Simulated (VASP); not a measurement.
## Geometry relaxation, with input and output: MnPtS₃ (part 3 of 3)

Continued. System: MnPtS₃ (Pm-3m, 5 atoms in the cell). Method: Kohn-Sham DFT of a periodic cell, PBEsol, VASP PAW PBE potentials, recommended, spin-polarised (VASP 6.6.1); cutoff 600 eV, 6×6×6 k-mesh, Gaussian smearing of 0.05 eV, collinear spins. The structure was made by a generator; it need not be a known phase.

Geometry of the input (Å; fractional positions):
```
4.5907  0.0000  0.0000
0.0000  4.5907  0.0000
0.0000  0.0000  4.5907
Mn 0.0000  0.0000  0.0000
Pt 0.5000  0.5000  0.5000
S  0.0000  0.5000  0.5000
S  0.5000  0.0000  0.5000
S  0.5000  0.5000  0.0000
```

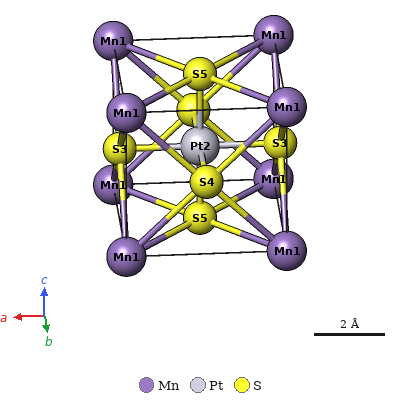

The geometry at step 2, counting from 0 (ball-and-stick view of the cell of the calculation, seen at an oblique angle; atoms are numbered from 1 in the order of the input).

Trajectory as extended XYZ, continued
```
5
Lattice="4.6494 0.0000 0.0000 -0.0000 4.6494 -0.0000 0.0000 -0.0000 4.6494" Properties=species:S:1:pos:R:3:forces:R:3 step=2 energy=-26.98982
Mn    0.0000    0.0000    0.0000    0.0000   0.0000   0.0000
Pt    2.3247    2.3247    2.3247    0.0000   0.0000   0.0000
S     0.0000    2.3247    2.3247    0.0000   0.0000   0.0000
S     2.3247    0.0000    2.3247    0.0000   0.0000   0.0000
S     2.3247    2.3247    0.0000    0.0000   0.0000   0.0000
```

Results in brief

| quantity | value |
| --- | --- |
| outcome | converged |
| space group (tolerance 0.01 Å) | Pm-3m (221) |
| electrons treated | 41 |
| free energy | −26.9898 eV |
| Fermi energy | 5.088 eV |
| gap on the k-point mesh | none (metallic) |
| net moment of the cell | 4.34 μB |
| pressure | 0.00 GPa |
| final volume | 100.51 Å³ |
| largest force (length of the vector) at the end | under 0.001 eV/Å |
| final cell | a = 4.649 Å, b = 4.649 Å, c = 4.649 Å, α = 90.00°, β = 90.00°, γ = 90.00° |
| hardware | 1 thread of Intel Xeon (Granite Rapids), 192 GiB of memory available, shared host |
| wall time | 3.3 min |
| peak memory | 0.36 GiB |

Notes

Spin–orbit coupling is left out, which matters for Pt.

Refining the calculation:

There is a warning in the output of the VASP run above:

```
Your highest band is occupied at some k-points! Unless you are
performing a calculation for an insulator or semiconductor, without
unoccupied bands, you have included TOO FEW BANDS!! Please increase
the parameter NBANDS in file INCAR to ensure that the highest band
is unoccupied at all k-points. It is always recommended to include
a few unoccupied bands to accelerate the convergence of
molecular-dynamics runs (even for insulators or semiconductors),
since the presence of unoccupied bands improves wavefunction
prediction and helps to suppress 'band-crossings'.
```

With 26 bands the highest one wasn't always empty. A run without an empty band can't tell whether further states should be occupied, and if they should, its results are off.

So the calculation was run again with this line in the INCAR, all else as before:

```
NBANDS = 37
```

The warning no longer appears.

|  | first run | second run |
| --- | --- | --- |
| energy per atom, σ → 0 (eV) | -5.3975 | -5.3975 |
| relaxed volume per atom (Å³) | 20.10 | 20.10 |
| relaxed length of the first cell vector (Å) | 4.649 | 4.650 |
| size of the cell's net moment (μB) | 4.34 | 4.34 |

Here the values hardly move, which could only be known by checking.

Both runs used VASP 6.6.1, the later one in a build with local bug fixes. The second took 8.3 min on one core of an Intel Xeon Platinum 8375C, on a shared host.

The run was launched with:

```sh
cat potpaw_PBE.64/Mn_pv/POTCAR potpaw_PBE.64/Pt/POTCAR potpaw_PBE.64/S/POTCAR > POTCAR
mpirun -np 1 vasp_std > vasp.out
```
